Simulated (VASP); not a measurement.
## Geometry relaxation of TaSn (part 4 of 5)

The same run, continued: TaSn (P1, 8 atoms in the cell); Kohn-Sham DFT of a periodic cell, PBE, VASP PAW PBE potentials, recommended, no spin polarisation (VASP 6.6.1); cutoff 520 eV, 4×4×4 k-mesh, Gaussian smearing of 0.15 eV. The structure was built on a prototype by a generator; it need not be a known phase.

Geometry of the input (Å; fractional positions):
```
5.4621  0.0014  0.0728
0.0014  5.5063  -0.0396
0.0728  -0.0396  5.3542
Ta 0.1305  0.1372  0.1419
Ta 0.6320  0.3528  0.8590
Ta 0.8682  0.6390  0.3538
Ta 0.3524  0.8577  0.6318
Sn 0.8491  0.8480  0.8326
Sn 0.3544  0.6663  0.1549
Sn 0.1453  0.3291  0.6356
Sn 0.6503  0.1691  0.3423
```

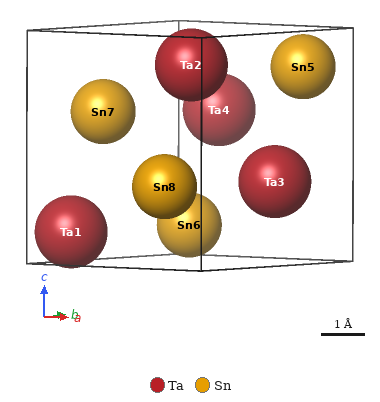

The geometry at step 2, counting from 0 (spheres-only view of the cell of the calculation, seen at an oblique angle; atoms are numbered from 1 in the order of the input).

## Parts of OUTCAR, continued
```
 k-point     1 :       0.0000    0.0000    0.0000
  band No.  band energies     occupation
      1     -26.4324      2.00000
      2     -26.4309      2.00000
      3     -26.4292      2.00000
      4     -26.3837      2.00000
      5     -26.3831      2.00000
      6     -26.3821      2.00000
      7     -26.3213      2.00000
      8     -26.2929      2.00000
      9     -26.2925      2.00000
     10     -26.2513      2.00000
     11     -26.2502      2.00000
     12     -26.2490      2.00000
     13     -12.7660      2.00000
     14     -12.7653      2.00000
     15     -12.7646      2.00000
     16     -12.7423      2.00000
     17     -12.7418      2.00000
     18     -12.7415      2.00000
     19     -12.7093      2.00000
     20     -12.7060      2.00000
     21     -12.7059      2.00000
     22     -12.7054      2.00000
     23     -12.6977      2.00000
     24     -12.6970      2.00000
     25     -12.6732      2.00000
     26     -12.6727      2.00000
     27     -12.6726      2.00000
     28     -12.6318      2.00000
     29     -12.6316      2.00000
     30     -12.6313      2.00000
     31     -12.6158      2.00000
     32     -12.6158      2.00000
     33      -2.7911      2.00000
     34       1.0393      2.00000
     35       1.0545      2.00000
     36       1.0573      2.00000
     37       4.2001      2.00000
     38       4.2053      2.00000
     39       4.2089      2.00000
     40       5.4888      2.00000
     41       5.4912      2.00000
     42       5.4961      2.00000
     43       5.9985      2.00000
     44       6.4966      2.00000
     45       6.5001      2.00000
     46       6.8641      2.00000
     47       6.8677      2.00000
     48       6.8706      2.00000
     49       7.4165      2.00000
     50       7.4223      2.00000
     51       7.4273      2.00000
     52      10.0820      0.00000
     53      10.0871      0.00000
     54      10.0904      0.00000
     55      10.5145      0.00000
     56      10.5182      0.00000
     57      11.4432      0.00000
     58      11.4490      0.00000
     59      11.4665      0.00000
     60      12.1462      0.00000

 k-point     2 :       0.2500    0.0000    0.0000
  band No.  band energies     occupation
      1     -26.4477      2.00000
      2     -26.4368      2.00000
      3     -26.4122      2.00000
      4     -26.3957      2.00000
      5     -26.3956      2.00000
      6     -26.3431      2.00000
      7     -26.3321      2.00000
      8     -26.2894      2.00000
      9     -26.2806      2.00000
     10     -26.2600      2.00000
     11     -26.2562      2.00000
     12     -26.2505      2.00000
     13     -12.7754      2.00000
     14     -12.7628      2.00000
     15     -12.7616      2.00000
     16     -12.7479      2.00000
     17     -12.7388      2.00000
     18     -12.7267      2.00000
     19     -12.7263      2.00000
     20     -12.7155      2.00000
     21     -12.7002      2.00000
     22     -12.6992      2.00000
     23     -12.6896      2.00000
     24     -12.6885      2.00000
     25     -12.6789      2.00000
     26     -12.6765      2.00000
     27     -12.6711      2.00000
     28     -12.6551      2.00000
     29     -12.6395      2.00000
     30     -12.6270      2.00000
     31     -12.6065      2.00000
     32     -12.6047      2.00000
     33      -2.4183      2.00000
     34      -0.0131      2.00000
     35       1.2085      2.00000
     36       1.5778      2.00000
     37       3.6013      2.00000
     38       4.3442      2.00000
     39       4.5442      2.00000
     40       4.9600      2.00000
     41       5.1329      2.00000
     42       5.7877      2.00000
     43       6.4913      2.00000
     44       6.5641      2.00000
     45       6.8157      2.00000
     46       6.8927      2.00000
     47       6.9626      2.00000
     48       6.9807      2.00000
     49       7.1994      2.00000
     50       7.5527      2.00000
     51       7.8054      1.99992
     52       9.3608      0.00000
     53       9.9289      0.00000
     54      10.2665      0.00000
     55      10.2819      0.00000
     56      10.5202      0.00000
     57      10.9966      0.00000
     58      11.1785      0.00000
     59      11.3573      0.00000
     60      11.8690      0.00000

 k-point     3 :       0.5000    0.0000    0.0000
  band No.  band energies     occupation
      1     -26.4483      2.00000
      2     -26.4460      2.00000
      3     -26.4128      2.00000
      4     -26.4123      2.00000
      5     -26.3622      2.00000
      6     -26.3598      2.00000
      7     -26.3036      2.00000
      8     -26.3033      2.00000
      9     -26.2671      2.00000
     10     -26.2642      2.00000
     11     -26.2615      2.00000
     12     -26.2603      2.00000
     13     -12.7681      2.00000
     14     -12.7671      2.00000
     15     -12.7540      2.00000
     16     -12.7536      2.00000
     17     -12.7430      2.00000
     18     -12.7428      2.00000
     19     -12.7176      2.00000
     20     -12.7169      2.00000
     21     -12.6989      2.00000
     22     -12.6979      2.00000
     23     -12.6895      2.00000
     24     -12.6885      2.00000
     25     -12.6774      2.00000
     26     -12.6773      2.00000
     27     -12.6564      2.00000
     28     -12.6561      2.00000
     29     -12.6497      2.00000
     30     -12.6489      2.00000
     31     -12.5967      2.00000
     32     -12.5960      2.00000
     33      -1.3850      2.00000
     34      -1.3819      2.00000
     35       1.5451      2.00000
     36       1.5601      2.00000
     37       3.7857      2.00000
     38       3.7885      2.00000
     39       4.6838      2.00000
     40       4.6862      2.00000
     41       5.8619      2.00000
     42       5.8671      2.00000
     43       6.1274      2.00000
     44       6.1290      2.00000
     45       6.8822      2.00000
     46       6.8883      2.00000
     47       7.0033      2.00000
     48       7.0142      2.00000
     49       7.5496      2.00000
     50       7.5624      2.00000
     51       8.6505      0.00006
     52       8.6527      0.00005
     53       9.9789      0.00000
     54       9.9830      0.00000
     55      10.4082      0.00000
     56      10.4095      0.00000
     57      10.7275      0.00000
     58      10.7308      0.00000
     59      11.5848      0.00000
     60      11.6013      0.00000

 k-point     4 :       0.0000    0.2500    0.0000
  band No.  band energies     occupation
      1     -26.4478      2.00000
      2     -26.4366      2.00000
      3     -26.4122      2.00000
      4     -26.3967      2.00000
      5     -26.3947      2.00000
      6     -26.3431      2.00000
      7     -26.3321      2.00000
      8     -26.2899      2.00000
      9     -26.2804      2.00000
     10     -26.2595      2.00000
     11     -26.2565      2.00000
     12     -26.2506      2.00000
     13     -12.7755      2.00000
     14     -12.7627      2.00000
     15     -12.7617      2.00000
     16     -12.7478      2.00000
     17     -12.7388      2.00000
     18     -12.7269      2.00000
     19     -12.7262      2.00000
     20     -12.7158      2.00000
     21     -12.6997      2.00000
     22     -12.6994      2.00000
     23     -12.6896      2.00000
     24     -12.6886      2.00000
     25     -12.6789      2.00000
     26     -12.6767      2.00000
     27     -12.6710      2.00000
     28     -12.6552      2.00000
     29     -12.6392      2.00000
     30     -12.6269      2.00000
     31     -12.6066      2.00000
     32     -12.6047      2.00000
     33      -2.4182      2.00000
     34      -0.0102      2.00000
     35       1.1980      2.00000
     36       1.5790      2.00000
     37       3.6043      2.00000
     38       4.3469      2.00000
     39       4.5415      2.00000
     40       4.9625      2.00000
     41       5.1347      2.00000
     42       5.7892      2.00000
     43       6.4967      2.00000
     44       6.5694      2.00000
     45       6.8144      2.00000
     46       6.8876      2.00000
     47       6.9614      2.00000
     48       6.9838      2.00000
     49       7.1979      2.00000
     50       7.5516      2.00000
     51       7.8028      1.99993
     52       9.3665      0.00000
     53       9.9259      0.00000
     54      10.2695      0.00000
     55      10.2851      0.00000
     56      10.5189      0.00000
     57      10.9972      0.00000
     58      11.1818      0.00000
     59      11.3500      0.00000
     60      11.8680      0.00000

 k-point     5 :       0.2500    0.2500    0.0000
  band No.  band energies     occupation
      1     -26.4499      2.00000
      2     -26.4298      2.00000
      3     -26.4118      2.00000
      4     -26.4016      2.00000
      5     -26.3909      2.00000
      6     -26.3465      2.00000
      7     -26.3445      2.00000
      8     -26.2888      2.00000
      9     -26.2774      2.00000
     10     -26.2635      2.00000
     11     -26.2543      2.00000
     12     -26.2424      2.00000
     13     -12.7772      2.00000
     14     -12.7679      2.00000
     15     -12.7613      2.00000
     16     -12.7498      2.00000
     17     -12.7325      2.00000
     18     -12.7243      2.00000
     19     -12.7234      2.00000
     20     -12.7183      2.00000
     21     -12.7098      2.00000
     22     -12.6975      2.00000
     23     -12.6867      2.00000
     24     -12.6841      2.00000
     25     -12.6825      2.00000
     26     -12.6712      2.00000
     27     -12.6688      2.00000
     28     -12.6584      2.00000
     29     -12.6434      2.00000
     30     -12.6216      2.00000
     31     -12.6193      2.00000
     32     -12.5983      2.00000
     33      -2.0563      2.00000
     34       0.0103      2.00000
     35       0.6446      2.00000
     36       1.6297      2.00000
     37       3.6428      2.00000
     38       3.7920      2.00000
     39       4.4816      2.00000
     40       4.9787      2.00000
     41       5.5293      2.00000
     42       5.9378      2.00000
     43       6.1002      2.00000
     44       6.5622      2.00000
     45       6.8311      2.00000
     46       6.9407      2.00000
     47       7.2084      2.00000
     48       7.2396      2.00000
     49       7.3247      2.00000
     50       7.8195      1.99986
     51       8.0344      1.92439
     52       9.3278      0.00000
     53       9.4716      0.00000
     54       9.7685      0.00000
     55      10.2869      0.00000
     56      10.3398      0.00000
     57      10.7583      0.00000
     58      11.1379      0.00000
     59      11.2704      0.00000
     60      11.4434      0.00000

 [... the levels of 18 k-points are left out ...]

 k-point    24 :       0.2500   -0.2500    0.2500
  band No.  band energies     occupation
      1     -26.4477      2.00000
      2     -26.4338      2.00000
      3     -26.4097      2.00000
      4     -26.4059      2.00000
      5     -26.3777      2.00000
      6     -26.3631      2.00000
      7     -26.3454      2.00000
      8     -26.2930      2.00000
      9     -26.2766      2.00000
     10     -26.2575      2.00000
     11     -26.2526      2.00000
     12     -26.2398      2.00000
     13     -12.7730      2.00000
     14     -12.7724      2.00000
     15     -12.7615      2.00000
     16     -12.7545      2.00000
     17     -12.7303      2.00000
     18     -12.7266      2.00000
     19     -12.7244      2.00000
     20     -12.7226      2.00000
     21     -12.7016      2.00000
     22     -12.6928      2.00000
     23     -12.6864      2.00000
     24     -12.6857      2.00000
     25     -12.6793      2.00000
     26     -12.6736      2.00000
     27     -12.6631      2.00000
     28     -12.6628      2.00000
     29     -12.6343      2.00000
     30     -12.6335      2.00000
     31     -12.6237      2.00000
     32     -12.5993      2.00000
     33      -1.7089      2.00000
     34       0.1014      2.00000
     35       0.5737      2.00000
     36       1.3978      2.00000
     37       2.8638      2.00000
     38       3.6984      2.00000
     39       4.7630      2.00000
     40       4.8572      2.00000
     41       5.6038      2.00000
     42       6.0677      2.00000
     43       6.2548      2.00000
     44       6.5615      2.00000
     45       6.7116      2.00000
     46       6.8475      2.00000
     47       6.9482      2.00000
     48       7.5815      2.00000
     49       7.6149      2.00000
     50       7.8496      1.99957
     51       8.3902      0.11476
     52       9.2816      0.00000
     53       9.5067      0.00000
     54       9.5676      0.00000
     55       9.6584      0.00000
     56      10.2460      0.00000
     57      10.7192      0.00000
     58      11.0793      0.00000
     59      11.3988      0.00000
     60      11.5006      0.00000

 [... further k-points ...]

------------------------ aborting loop because EDIFF is reached ----------------------------------------

  FORCE on cell =-STRESS in cart. coord.  units (eV):
  Direction    XX          YY          ZZ          XY          YZ          ZX
  --------------------------------------------------------------------------------------
  -------------------------------------------------------------------------------------
  Total       -0.1537315     -0.1576265     -0.0424748      0.0302701     -0.0024991     -0.0036743
  in kB       -1.5199382     -1.5584480     -0.4199473      0.2992797     -0.0247082     -0.0363275
  external PRESSURE =      -1.1661112 kB  Pullay stress =       0.0000000 kB

 VOLUME and BASIS-vectors are now :
 -----------------------------------------------------------------------------
  energy-cutoff  :      520.00
  volume of cell :      162.05
      direct lattice vectors                 reciprocal lattice vectors
     5.453453834 -0.002488920  0.001235277     0.183370081  0.000101377 -0.000017280
    -0.003014033  5.451729150 -0.000212623     0.000083710  0.183428089  0.000024235
     0.000514043 -0.000720370  5.450566895    -0.000041554  0.000007132  0.183467160

 POSITION                                       TOTAL-FORCE (eV/Angst)
 -----------------------------------------------------------------------------------
      0.74884      0.76021      0.73324         0.008430      0.010499     -0.003918
      3.47795      1.95339      4.65398        -0.014128      0.019727     -0.004325
      4.67532      3.48932      1.92935         0.019375      0.002023      0.001418
      1.94994      4.68934      3.45771        -0.001437      0.002609      0.002350
      4.60568      4.60927      4.58189        -0.009818     -0.001284     -0.012496
      1.87977      3.56061      0.80277        -0.004847     -0.006792      0.016334
      0.82205      1.89216      3.52997         0.001398     -0.012819     -0.011282
      3.54745      0.83600      1.85559         0.001027     -0.013964      0.011920
 -----------------------------------------------------------------------------------
    total drift:                               -0.008040      0.017557     -0.020834

  FREE ENERGIE OF THE ION-ELECTRON SYSTEM (eV)
  ---------------------------------------------------
  free  energy   TOTEN  =       -62.1596794952 eV

  energy  without entropy=      -62.1333007453  energy(sigma->0) =      -62.14649012

 reached required accuracy - stopping structural energy minimisation
```

## CONTCAR
```
TaSn
   1.00000000000000
     5.4534538339892888   -0.0024889199322831    0.0012352772145489
    -0.0030140326799733    5.4517291503294345   -0.0002126234012190
     0.0005140425523792   -0.0007203704389996    5.4505668952216473
  Ta              Sn
     4     4
Direct
     0.1373785917571734    0.1395241349600626    0.1344997667123369
     0.6378691529056124    0.3587101638553648    0.8537214406579389
     0.8576341276649956    0.6404777035937084    0.3538037473367411
     0.3579771050243120    0.8604039255312603    0.6343295380129044
     0.8449327550942703    0.8459668863523437    0.8404671315693986
     0.3450400581618336    0.6532932710055889    0.1472301301174714
     0.1508710200470763    0.3472300733136980    0.6476131780472217
     0.6505481193447398    0.1536871713879804    0.3402988875459896

  0.00000000E+00  0.00000000E+00  0.00000000E+00
  0.00000000E+00  0.00000000E+00  0.00000000E+00
  0.00000000E+00  0.00000000E+00  0.00000000E+00
  0.00000000E+00  0.00000000E+00  0.00000000E+00
  0.00000000E+00  0.00000000E+00  0.00000000E+00
  0.00000000E+00  0.00000000E+00  0.00000000E+00
  0.00000000E+00  0.00000000E+00  0.00000000E+00
  0.00000000E+00  0.00000000E+00  0.00000000E+00
```

## Trajectory as extended XYZ (Å, eV, eV/Å), 30 frames, from step=0 to step=29
```
8
Lattice="5.4621 0.0014 0.0728 0.0014 5.5063 -0.0396 0.0728 -0.0396 5.3542" Properties=species:S:1:pos:R:3:forces:R:3 step=0 energy=-61.80837
Ta    0.7235    0.7502    0.7639    0.6869   0.1320  -1.0611
Ta    3.5153    1.9095    4.6313    0.0995   0.4148  -0.3008
Ta    4.7689    3.5059    1.9320   -0.5930   0.2284  -0.2192
Ta    1.9719    4.6980    3.3743    0.5329   0.0502   0.6060
Sn    4.6998    4.6378    4.4864   -0.4552  -0.3135   0.4656
Sn    1.9481    3.6634    0.8289    0.1298  -0.5324  -0.8280
Sn    0.8407    1.7870    3.4008    0.2043   0.7993   1.0936
Sn    3.5769    0.9187    1.8737   -0.6053  -0.7788   0.2438
8
Lattice="5.4838 -0.0322 -0.0106 -0.0328 5.4507 0.0308 -0.0113 0.0304 5.5716" Properties=species:S:1:pos:R:3:forces:R:3 step=1 energy=-62.03655
Ta    0.7438    0.7535    0.7398   -0.2791   0.1841   0.1539
Ta    3.4496    1.9484    4.7753   -0.0755  -0.0659  -0.0181
Ta    4.7074    3.4769    1.9711    0.3149   0.3448   0.0679
Ta    1.9224    4.6853    3.5726    0.1552  -0.2427  -0.1651
Sn    4.5968    4.6059    4.6798    0.0410  -0.0906   0.0641
Sn    1.9270    3.5993    0.8379   -0.3309  -0.2566   0.0380
Sn    0.7879    1.8471    3.6052   -0.0325   0.4398  -0.0343
Sn    3.5271    0.8745    1.9180    0.2069  -0.3129  -0.1063
8
Lattice="5.4773 -0.0221 0.0143 -0.0226 5.4673 0.0098 0.0138 0.0095 5.5067" Properties=species:S:1:pos:R:3:forces:R:3 step=2 energy=-62.07697
Ta    0.7378    0.7524    0.7468   -0.0230   0.1991  -0.1179
Ta    3.4692    1.9367    4.7323   -0.0241   0.0820  -0.0981
Ta    4.7258    3.4855    1.9594    0.0592   0.3278   0.0053
Ta    1.9371    4.6891    3.5135    0.2665  -0.1793  -0.0035
Sn    4.6275    4.6155    4.6222   -0.1047  -0.1771   0.1436
Sn    1.9334    3.6184    0.8351   -0.2179  -0.3385  -0.1451
Sn    0.8036    1.8291    3.5444    0.0415   0.5208   0.2181
Sn    3.5420    0.8878    1.9048    0.0025  -0.4348  -0.0024
8
Lattice="5.4140 -0.0279 -0.0166 -0.0284 5.3864 0.0184 -0.0173 0.0180 5.4619" Properties=species:S:1:pos:R:3:forces:R:3 step=3 energy=-62.10713
Ta    0.7297    0.7517    0.7226   -0.1724   0.1470   0.2311
Ta    3.4003    1.9191    4.6701    0.1175  -0.1492  -0.0617
Ta    4.6534    3.4485    1.9206    0.1090   0.1759  -0.0531
Ta    1.9067    4.6155    3.4868   -0.0952  -0.1187  -0.0836
Sn    4.5339    4.5385    4.5766    0.1261   0.0019   0.0746
Sn    1.8938    3.5439    0.8088   -0.2881  -0.1419   0.0833
Sn    0.7759    1.8375    3.5340   -0.0341   0.2109  -0.0599
Sn    3.4839    0.8470    1.8729    0.2372  -0.1259  -0.1307
```

(Continued in part 5 of 5.)

Cost: the PBE cell relaxation behind this (8 atoms in its input) took 17 min of wall time on 4 MPI ranks of Intel Xeon Platinum 8259CL (Skylake/Cascade Lake). The command was `mpirun -np 4 vasp_std > vasp.out`. The host was shared with other jobs, which can slow a run.

Checking the settings:

There is a warning in the output of the VASP run above:

```
You have a (more or less) 'small supercell' and for smaller cells
it is recommended to use the reciprocal-space projection scheme!
The real-space optimization is not efficient for small cells and it
is also less accurate ...
Therefore, set LREAL=.FALSE. in the INCAR file.
```

LREAL = Auto evaluates the projectors on a real-space grid. That approximation is meant to save time in large cells, and LREAL = .FALSE. avoids its error.

The run was repeated with this line in the INCAR, all else as before:

```
LREAL = .FALSE.
```

The warning no longer appears.

|  | first run | second run |
| --- | --- | --- |
| energy per atom, σ → 0 (eV) | -7.7683 | -7.7677 |
| relaxed volume per atom (Å³) | 20.26 | 20.24 |

Here the values hardly move, which could only be known by checking.

Both runs used VASP 6.6.1, the later one in a build with local bug fixes. The second took 22 min on one core of an Intel Xeon 6975P-C, on a shared host.
